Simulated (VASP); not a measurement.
# Ni in VASP: further runs

One crystal, Ni, is run at these levels: PBE; tasks: relaxation of cell and atoms, single point.

All numbers are computed with VASP 6.6.1; they aren't measurements. Logs are shortened: lines on timing, memory, paths and dates and some standing lists are left out, and cuts for length are marked.

### Step 1. Starting point

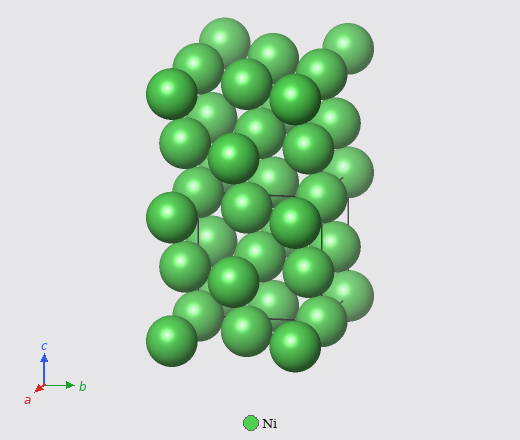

The structure, seen slightly off an axis (nickel green).

### Step 2. Relaxation of cell and atoms, PBE, collinear spin, ferromagnetic start

INCAR

```
ALGO     = Normal         # electronic algorithm
EDIFF    = 1E-7           # SCF threshold, eV
EDIFFG   = -0.002         # ionic threshold
ENCUT    = 250            # plane-wave cutoff, eV
GGA      = PE             # functional
IBRION   = 2              # ionic algorithm
ISIF     = 3              # what is computed and relaxed
ISMEAR   = 0              # smearing method
ISPIN    = 2              # spin polarisation
LASPH    = True           # aspherical terms in the spheres
LCHARG   = False          # write CHGCAR
LMAXMIX  = 4              # l up to which the mixer works
LORBIT   = 11             # projections on sites
LREAL    = False          # projectors in reciprocal space
LWAVE    = False          # write WAVECAR
MAGMOM   = 0.8            # initial moments
NELM     = 100            # most SCF steps
NSW      = 80             # ionic steps
PREC     = Accurate       # precision mode
SIGMA    = 0.1            # smearing width, eV
```

KPOINTS

```
k-points
0
Gamma
  20 20 20
```

POSCAR

```
Ni
1.0
    0.0000000000      1.7619350000      1.7619350000
    1.7619350000      0.0000000000      1.7619350000
    1.7619350000      1.7619350000      0.0000000000
Ni
1
Direct
    0.0000000000      0.0000000000      0.0000000000
```

Potentials or basis: VASP PAW PBE potentials, release 64 (Ni).

Launch:

```sh
cat potpaw_PBE.64/Ni/POTCAR > POTCAR
mpirun -np 1 vasp_std > vasp.out
```

OUTCAR:

```text
EDIFF = 1E-7
   EDIFFG = -0.002
   ENCUT = 250
   GGA = PE
   IBRION = 2
   ISIF = 3
   ISMEAR = 0
   ISPIN = 2
   LASPH = True
   LORBIT = 11
   LREAL = False
   NELM = 100
   NSW = 80
   PREC = Accurate

 ion  position               nearest neighbor table
   1  0.000  0.000  0.000-

  LATTYP: Found a face centered cubic cell.
 ALAT       =     3.5238700000

  Lattice vectors:

 A1 = (   0.0000000000,   1.7619350000,   1.7619350000)
 A2 = (   1.7619350000,   0.0000000000,   1.7619350000)
 A3 = (   1.7619350000,   1.7619350000,   0.0000000000)

Analysis of symmetry for initial positions (statically):
=====================================================================
 Subroutine PRICEL returns:
 Original cell was already a primitive cell.

 Routine SETGRP: Setting up the symmetry group for a
 face centered cubic supercell.

 Subroutine GETGRP returns: Found 48 space group operations
 (whereof 48 operations were pure point group operations)
 out of a pool of 48 trial point group operations.

The static configuration has the point symmetry O_h .

Analysis of symmetry for dynamics (positions and initial velocities):
=====================================================================
 Subroutine PRICEL returns:
 Original cell was already a primitive cell.

 Routine SETGRP: Setting up the symmetry group for a
 face centered cubic supercell.

 Subroutine GETGRP returns: Found 48 space group operations
 (whereof 48 operations were pure point group operations)
 out of a pool of 48 trial point group operations.

The dynamic configuration has the point symmetry O_h .

Analysis of structural, dynamic, and magnetic symmetry:
=====================================================================
 Subroutine PRICEL returns:
 Original cell was already a primitive cell.

 Routine SETGRP: Setting up the symmetry group for a
 face centered cubic supercell.

 Subroutine GETGRP returns: Found 48 space group operations
 (whereof 48 operations were pure point group operations)
 out of a pool of 48 trial point group operations.

The overall configuration has the point symmetry O_h .

 Subroutine INISYM returns: Found 48 space group operations
 (whereof 48 operations are pure point group operations),
 and found     1 'primitive' translations

----------------------------------------------------------------------------------------

                                     Primitive cell

  volume of cell :      10.9396

  direct lattice vectors                    reciprocal lattice vectors
     0.000000000  1.761935000  1.761935000    -0.283778914  0.283778914  0.283778914
     1.761935000  0.000000000  1.761935000     0.283778914 -0.283778914  0.283778914
     1.761935000  1.761935000  0.000000000     0.283778914  0.283778914 -0.283778914

  length of vectors
     2.491752373  2.491752373  2.491752373     0.491519496  0.491519496  0.491519496

  position of ions in fractional coordinates (direct lattice)
     0.000000000  0.000000000  0.000000000

  ion indices of the primitive-cell ions
   primitive index   ion index
                 1           1

----------------------------------------------------------------------------------------

 KPOINTS: k-points

Automatic generation of k-mesh.
 Grid dimensions read from file:
 generate k-points for:   20   20   20

 Generating k-lattice:

  Cartesian coordinates                     Fractional coordinates (reciprocal lattice)
    -0.014188946  0.014188946  0.014188946     0.050000000  0.000000000  0.000000000
     0.014188946 -0.014188946  0.014188946     0.000000000  0.050000000  0.000000000
     0.014188946  0.014188946 -0.014188946     0.000000000  0.000000000  0.050000000

  Length of vectors
     0.024575975  0.024575975  0.024575975

  Shift w.r.t. Gamma in fractional coordinates (k-lattice)
     0.000000000  0.000000000  0.000000000

 Subroutine IBZKPT returns following result:
 ===========================================

 Found    256 irreducible k-points:

 Following reciprocal coordinates:
            Coordinates               Weight
  0.000000  0.000000  0.000000      1.000000
  0.050000  0.000000  0.000000      8.000000
  0.100000  0.000000  0.000000      8.000000
  0.150000  0.000000  0.000000      8.000000
  0.200000  0.000000  0.000000      8.000000
  0.250000  0.000000  0.000000      8.000000
[... 16 lines left out ...]
 -0.400000  0.050000  0.000000     24.000000
 -0.350000  0.050000  0.000000     24.000000
 [... further k-points ...]
   k-points           NKPTS =    256   k-points in BZ     NKDIM =    256   number of bands    NBANDS=      9
[... 1 line left out ...]
   total plane-waves  NPLWV =   2744
   dimension x,y,z NGX =    14 NGY =   14 NGZ =   14
   dimension x,y,z NGXF=    28 NGYF=   28 NGZF=   28
   ions per type =               1
   NGX,Y,Z   is equivalent  to a cutoff of   9.34,  9.34,  9.34 a.u.
   NGXF,Y,Z  is equivalent  to a cutoff of  18.68, 18.68, 18.68 a.u.
 SYSTEM =  unknown system
   PREC   = accura    normal or accurate (medium, high low for compatibility)
   ISTART =      0    job   : 0-new  1-cont  2-samecut
   ICHARG =      2    charge: 1-file 2-atom 10-const
   ISPIN  =      2    spin polarized calculation?
   LNONCOLLINEAR =      F non collinear calculations
   LSORBIT =      F    spin-orbit coupling
   LASPH  =      T    aspherical Exc in radial PAW
   ENCUT  =  250.0 eV  18.37 Ry    4.29 a.u.   3.21  3.21  3.21*2*pi/ulx,y,z
   NELM   =    100;   NELMIN=  2; NELMDL= -5     # of ELM steps
   EDIFF  = 0.1E-06   stopping-criterion for ELM
   LREAL  =      F    real-space projection
   EDIFFG = -.2E-02   stopping-criterion for IOM
   NSW    =     80    number of steps for IOM
   IBRION =      2    ionic relax: 0-MD 1-quasi-New 2-CG
   NFREE  =      1    steps in history (QN), initial steepest desc. (CG)
   ISIF   =      3    stress and relaxation
   ISYM   =      2    0-nonsym 1-usesym 2-fastsym
   POTIM  = 0.5000    time-step for ionic-motion
   TEBEG  =    0.0;   TEEND  =   0.0 temperature during run
   PSTRESS=    0.0 pullay stress
   NELECT =      10.0000    total number of electrons
   NUPDOWN=      -1.0000    fix difference up-down
[... 1 line left out ...]
   EFERMI =   0.00;   METHOD = LEGACY
   ISMEAR =     0;   SIGMA  =   0.10  broadening in eV -4-tet -1-fermi 0-gaus
   EFERMI_NEDOS =   21; number of points for ismear=-14 and -15
   IALGO  =     38    algorithm
   IMIX   =      4    mixing-type and parameters
     AMIX     =   0.40;   BMIX     =  1.00
     AMIX_MAG =   1.60;   BMIX_MAG =  1.00
  volume/ion in A,a.u.               =      10.94        73.82
  Fermi-wavevector in a.u.,A,eV,Ry     =   1.588821  3.002436 34.345893  2.524352
  Thomas-Fermi vector in A             =   2.687765
   LORBIT       =     11    0 simple, 1 ext, 2 COOP (PROOUT), +10 PAW based schemes
   GGA     = PE    functional components
   LHFCALC =     F    Hartree Fock is set to
   AEXX    =    0.0000 exact exchange contribution
   IVDW    =     0    specifies the selected vdW correction
   LEPSILON=     F    determine dielectric tensor
   LRPA    =     F    only Hartree local field effects (RPA)
 conjugate gradient relaxation of ions
 spin polarized calculation
 Gauss-broadening in eV      SIGMA  =   0.10
  energy-cutoff  :      250.00
  volume of cell :       10.94
 maximum number of plane-waves:       113
 NGX is ok and might be reduce to    14
   NGX =  7   NGY =  7   NGZ =  7

--------------------------------------- Ionic step        1  -------------------------------------------

 number of electron      10.0000000 magnetization       0.8000000

 number of electron       9.9999995 magnetization       0.6252116

 Free energy of the ion-electron system (eV)
  ---------------------------------------------------
  entropy T*S    EENTRO =        -0.00896525
  ext. energy  EPLUGINS =         0.00000000
  ---------------------------------------------------
  free energy    TOTEN  =        -5.44349763 eV

  energy without entropy =       -5.43453238  energy(sigma->0) =       -5.43901501

------------------------ aborting loop because EDIFF is reached ----------------------------------------

  FORCE on cell =-STRESS in cart. coord.  units (eV):
  Direction    XX          YY          ZZ          XY          YZ          ZX
  --------------------------------------------------------------------------------------
  -------------------------------------------------------------------------------------
  Total       -1.0308469     -1.0308469     -1.0308469      0.0000000      0.0000000     -0.0000000
  in kB     -150.9750215   -150.9750215   -150.9750215      0.0000000      0.0000000     -0.0000000
  external PRESSURE =    -150.9750215 kB  Pullay stress =       0.0000000 kB
[... 20 lines left out ...]
  energy  without entropy=       -5.4345323817  energy(sigma->0) =       -5.43901501

--------------------------------------- Ionic step        2  -------------------------------------------

 number of electron      10.0000045 magnetization       0.6066589

 E-fermi :  11.6369     XC(G=0): -14.1522

 val. band max:       11.6359215959   @ k =  -0.2500   0.1000   0.0000
 cond. band min:      11.6384606038   @ k =   0.4000   0.4000   0.0000
[... 1 line left out ...]
 Fermi energy:        11.6368759522

 spin component 1

[... 288 lines left out ...]
 [... further k-points ...]

 spin component 2

[... 288 lines left out ...]
 [... further k-points ...]
[... 65 lines left out ...]
  energy  without entropy=       -5.4601913284  energy(sigma->0) =       -5.46439339

--------------------------------------- Ionic step        4  -------------------------------------------

 number of electron       9.9999959 magnetization       0.6197497

 Free energy of the ion-electron system (eV)
  ---------------------------------------------------
  entropy T*S    EENTRO =        -0.00838925
  ext. energy  EPLUGINS =         0.00000000
  ---------------------------------------------------
  free energy    TOTEN  =        -5.46861623 eV

  energy without entropy =       -5.46022698  energy(sigma->0) =       -5.46442160

 E-fermi :   9.9778     XC(G=0): -13.5107

 val. band max:        9.9777569516   @ k =  -0.4500   0.5000   0.0500
 cond. band min:       9.9783717907   @ k =   0.4500   0.1500   0.0500
[... 1 line left out ...]
 Fermi energy:         9.9777694683

 spin component 1

[... 288 lines left out ...]
 [... further k-points ...]

 spin component 2

[... 288 lines left out ...]
 [... further k-points ...]
[... 26 lines left out ...]
  FREE ENERGIE OF THE ION-ELECTRON SYSTEM (eV)
  ---------------------------------------------------
  free  energy   TOTEN  =        -5.4686162278 eV

  energy  without entropy=       -5.4602269766  energy(sigma->0) =       -5.46442160

 reached required accuracy - stopping structural energy minimisation

 total charge

# of ion       s       p       d       tot
------------------------------------------
    1        0.516   0.535   8.349   9.399

 magnetization (x)

# of ion       s       p       d       tot
------------------------------------------
    1       -0.006  -0.025   0.661   0.629
```

It took 44 s on 1 thread of AMD EPYC 9R14 (Zen 4), shared host; peak memory 0.1 GiB.

The run converged, but a check on its numbers failed (symmetry, net force, bounds or a known fault of this set-up), so they aren't taken as properties of the crystal.

Caveat: the cutoff lies under the usual one of these potentials, so the numbers hold a large basis-set error.

### Step 3. Relaxation of cell and atoms, PBE, collinear spin, ferromagnetic start

INCAR is that of step 2.

KPOINTS is that of step 2.

POSCAR

```
Ni                                      
1.0
    0.0000000000      1.7335419861      1.7335419861
    1.7335419861      0.0000000000      1.7335419861
    1.7335419861      1.7335419861      0.0000000000
  Ni            
     1
Direct
     1.0000000000000000    0.0000000000000000    1.0000000000000000
```

Potentials or basis: VASP PAW PBE potentials, release 64 (Ni).

Launch:

```sh
cat potpaw_PBE.64/Ni/POTCAR > POTCAR
mpirun -np 1 vasp_std > vasp.out
```

OUTCAR:

```text
EDIFF = 1E-7
   EDIFFG = -0.002
   ENCUT = 250
   GGA = PE
   IBRION = 2
   ISIF = 3
   ISMEAR = 0
   ISPIN = 2
   LASPH = True
   LORBIT = 11
   LREAL = False
   NELM = 100
   NSW = 80
   PREC = Accurate

 ion  position               nearest neighbor table
   1  0.000  0.000  0.000-

  LATTYP: Found a face centered cubic cell.
 ALAT       =     3.4670839722

  Lattice vectors:

 A1 = (   0.0000000000,   1.7335419861,   1.7335419861)
 A2 = (   1.7335419861,   0.0000000000,   1.7335419861)
 A3 = (   1.7335419861,   1.7335419861,   0.0000000000)

Analysis of symmetry for initial positions (statically):
=====================================================================
 Subroutine PRICEL returns:
 Original cell was already a primitive cell.

 Routine SETGRP: Setting up the symmetry group for a
 face centered cubic supercell.

 Subroutine GETGRP returns: Found 48 space group operations
 (whereof 48 operations were pure point group operations)
[... 187 lines left out ...]
[... 1 line left out ...]
 Fermi energy:         9.9595305017

 spin component 1

[... 288 lines left out ...]
 [... further k-points ...]
[... 72 lines left out ...]
--------------------------------------- Ionic step        3  -------------------------------------------

 number of electron       9.9999956 magnetization       0.6168396

 Free energy of the ion-electron system (eV)
  ---------------------------------------------------
  entropy T*S    EENTRO =        -0.00819883
  ext. energy  EPLUGINS =         0.00000000
  ---------------------------------------------------
  free energy    TOTEN  =        -5.43558324 eV

  energy without entropy =       -5.42738441  energy(sigma->0) =       -5.43148382

 E-fermi :  10.1778     XC(G=0): -13.5948

 val. band max:       10.1777800150   @ k =   0.4000   0.2000   0.0000
 cond. band min:      10.1789398827   @ k =   0.4500   0.1500   0.0500
[... 1 line left out ...]
 Fermi energy:        10.1778383502

 spin component 1

[... 288 lines left out ...]
 [... further k-points ...]
[... 31 lines left out ...]
  FREE ENERGIE OF THE ION-ELECTRON SYSTEM (eV)
  ---------------------------------------------------
  free  energy   TOTEN  =        -5.4355832365 eV

  energy  without entropy=       -5.4273844082  energy(sigma->0) =       -5.43148382

 reached required accuracy - stopping structural energy minimisation

 total charge

# of ion       s       p       d       tot
------------------------------------------
    1        0.522   0.548   8.365   9.434

 magnetization (x)

# of ion       s       p       d       tot
------------------------------------------
    1       -0.006  -0.026   0.657   0.625
```

OSZICAR:

```text
N       E                     dE             d eps       ncg     rms          rms(c)
DAV:   1     0.938151800228E+01    0.93815E+01   -0.31703E+03 10008   0.782E+02
DAV:   2    -0.635793045303E+01   -0.15739E+02   -0.15039E+02  9370   0.114E+02
[... 28 lines left out ...]
DAV:   4    -0.543600960819E+01    0.42638E-02   -0.29052E-03 10314   0.458E-01    0.348E-01
DAV:   5    -0.543555226881E+01    0.45734E-03   -0.82434E-04 11473   0.201E-01    0.545E-02
DAV:   6    -0.543557171514E+01   -0.19446E-04   -0.39867E-05 10376   0.616E-02    0.291E-02
DAV:   7    -0.543558163065E+01   -0.99155E-05   -0.31026E-06 10166   0.264E-02    0.998E-03
DAV:   8    -0.543558317589E+01   -0.15452E-05   -0.12350E-07  7584   0.477E-03    0.308E-03
DAV:   9    -0.543558323654E+01   -0.60641E-07   -0.49377E-08  4625   0.246E-03
   3 F= -.54355832E+01 E0= -.54314838E+01  d E =-.241451E-02  mag=     0.6167
```

Wall time 36 s (1 thread of AMD EPYC 9R14 (Zen 4), shared host); peak memory 0.1 GiB.

The run converged, but a check on its numbers failed (symmetry, net force, bounds or a known fault of this set-up), so they aren't taken as properties of the crystal.

Caveat: the cutoff lies under the usual one of these potentials, so the numbers hold a large basis-set error.

### Step 4. Single point, PBE, collinear spin, ferromagnetic start

INCAR

```
SYSTEM = Ni
ALGO = Normal
EDIFF = 1E-7
ENCUT = 250
GGA = PE
ISIF = 2
ISMEAR = 0
ISPIN = 2
LASPH = .True.
LCHARG = .False.
LMAXMIX = 4
LORBIT = 11
LREAL = .False.
LWAVE = .False.
MAGMOM = 0.8
NELM = 100
PREC = Accurate
SIGMA = 0.1
```

KPOINTS

```
k-points
0
Gamma
  20 20 20
  0 0 0
```

POSCAR

```
Ni                                      
1.0
   -0.0000000000      1.7253183901      1.7253183901
    1.7253183901      0.0000000000      1.7253183901
    1.7253183901      1.7253183901      0.0000000000
  Ni            
     1
Direct
     0.0000000000000000    0.0000000000000000    0.0000000000000000
```

Potentials or basis: VASP PAW PBE potentials, release 64 (Ni).

Launch:

```sh
cat potpaw_PBE.64/Ni/POTCAR > POTCAR
mpirun -np 1 vasp_std > vasp.out
```

OUTCAR:

```text
SYSTEM = Ni
   EDIFF = 1E-7
   ENCUT = 250
   GGA = PE
   ISIF = 2
   ISMEAR = 0
   ISPIN = 2
   LASPH = .True.
   LORBIT = 11
   LREAL = .False.
   NELM = 100
   PREC = Accurate

 ion  position               nearest neighbor table
   1  0.000  0.000  0.000-

  LATTYP: Found a face centered cubic cell.
 ALAT       =     3.4506367802

[... 214 lines left out ...]

  FORCE on cell =-STRESS in cart. coord.  units (eV):
  Direction    XX          YY          ZZ          XY          YZ          ZX
  --------------------------------------------------------------------------------------
  -------------------------------------------------------------------------------------
  Total       -0.1096876     -0.1096876     -0.1096876     -0.0000000      0.0000000      0.0000000
  in kB      -17.1092291    -17.1092291    -17.1092291     -0.0000000      0.0000000      0.0000000
  external PRESSURE =     -17.1092291 kB  Pullay stress =       0.0000000 kB

 VOLUME and BASIS-vectors are now :
 -----------------------------------------------------------------------------
  energy-cutoff  :      250.00
  volume of cell :       10.27
      direct lattice vectors                 reciprocal lattice vectors
     0.000000000  1.725318390  1.725318390    -0.289801583  0.289801583  0.289801583
     1.725318390  0.000000000  1.725318390     0.289801583 -0.289801583  0.289801583
     1.725318390  1.725318390  0.000000000     0.289801583  0.289801583 -0.289801583

 POSITION                                       TOTAL-FORCE (eV/Angst)
 -----------------------------------------------------------------------------------
      0.00000      0.00000      0.00000         0.000000      0.000000     -0.000000
 -----------------------------------------------------------------------------------
    total drift:                               -0.000000     -0.000000     -0.000000

  FREE ENERGIE OF THE ION-ELECTRON SYSTEM (eV)
  ---------------------------------------------------
  free  energy   TOTEN  =        -5.4239929875 eV

  energy  without entropy=       -5.4157830284  energy(sigma->0) =       -5.41988801

 total charge

# of ion       s       p       d       tot
------------------------------------------
    1        0.522   0.547   8.369   9.437

 magnetization (x)

# of ion       s       p       d       tot
------------------------------------------
    1       -0.006  -0.026   0.657   0.625
```

stdout:

```text
POSCAR found type information on POSCAR Ni
 POSCAR found :  1 types and       1 ions
 scaLAPACK will be used
 LDA part: xc-table for (Slater+PW92), standard interpolation
 POSCAR, INCAR and KPOINTS ok, starting setup
 FFT: planning ... GRIDC
 FFT: planning ... GRID_SOFT
 FFT: planning ... GRID
 WAVECAR not read
 entering main loop
```

Wall time 15 s (1 thread of AMD EPYC 9R14 (Zen 4), shared host); peak memory 0.09 GiB.

The run converged, but a check on its numbers failed (symmetry, net force, bounds or a known fault of this set-up), so they aren't taken as properties of the crystal.

Caveat: the cutoff lies under the usual one of these potentials, so the numbers hold a large basis-set error.

Refining the calculation:

A setting needs another look in some of the VASP runs behind these results. With these potentials the plane-wave cutoff is too low for an accurate stress. An incomplete basis shows most in the stress, where it acts as a false pressure (Pulay stress), and so also in a relaxed cell. The usual choice for stresses is about 1.3 times the largest ENMAX.

Each run in the table below was done again with the change shown and all else as before. No other runs are compared here.

| run | change | quantity | first run | second run |
| --- | --- | --- | --- | --- |
| Ni, PBE, 20×20×20 mesh, fixed geometry | ENCUT 250 → 360 | pressure (GPa) | -1.71 | 12.56 |
| Ni, PBE, 20×20×20 mesh, relaxed cell | ENCUT 250 → 360 | relaxed volume per atom (Å³) | 10.27 | 10.86 |

As far as this setting goes, the second runs' values are the better ones. The other settings and the input cells are as before, and weren't tested. What the text above works out from the first values needs another look.

All runs used VASP 6.6.1, the later ones in a build with local bug fixes that don't change this comparison. The second runs took 20 s to 48 s each on one core of an Intel Xeon, on a shared host.
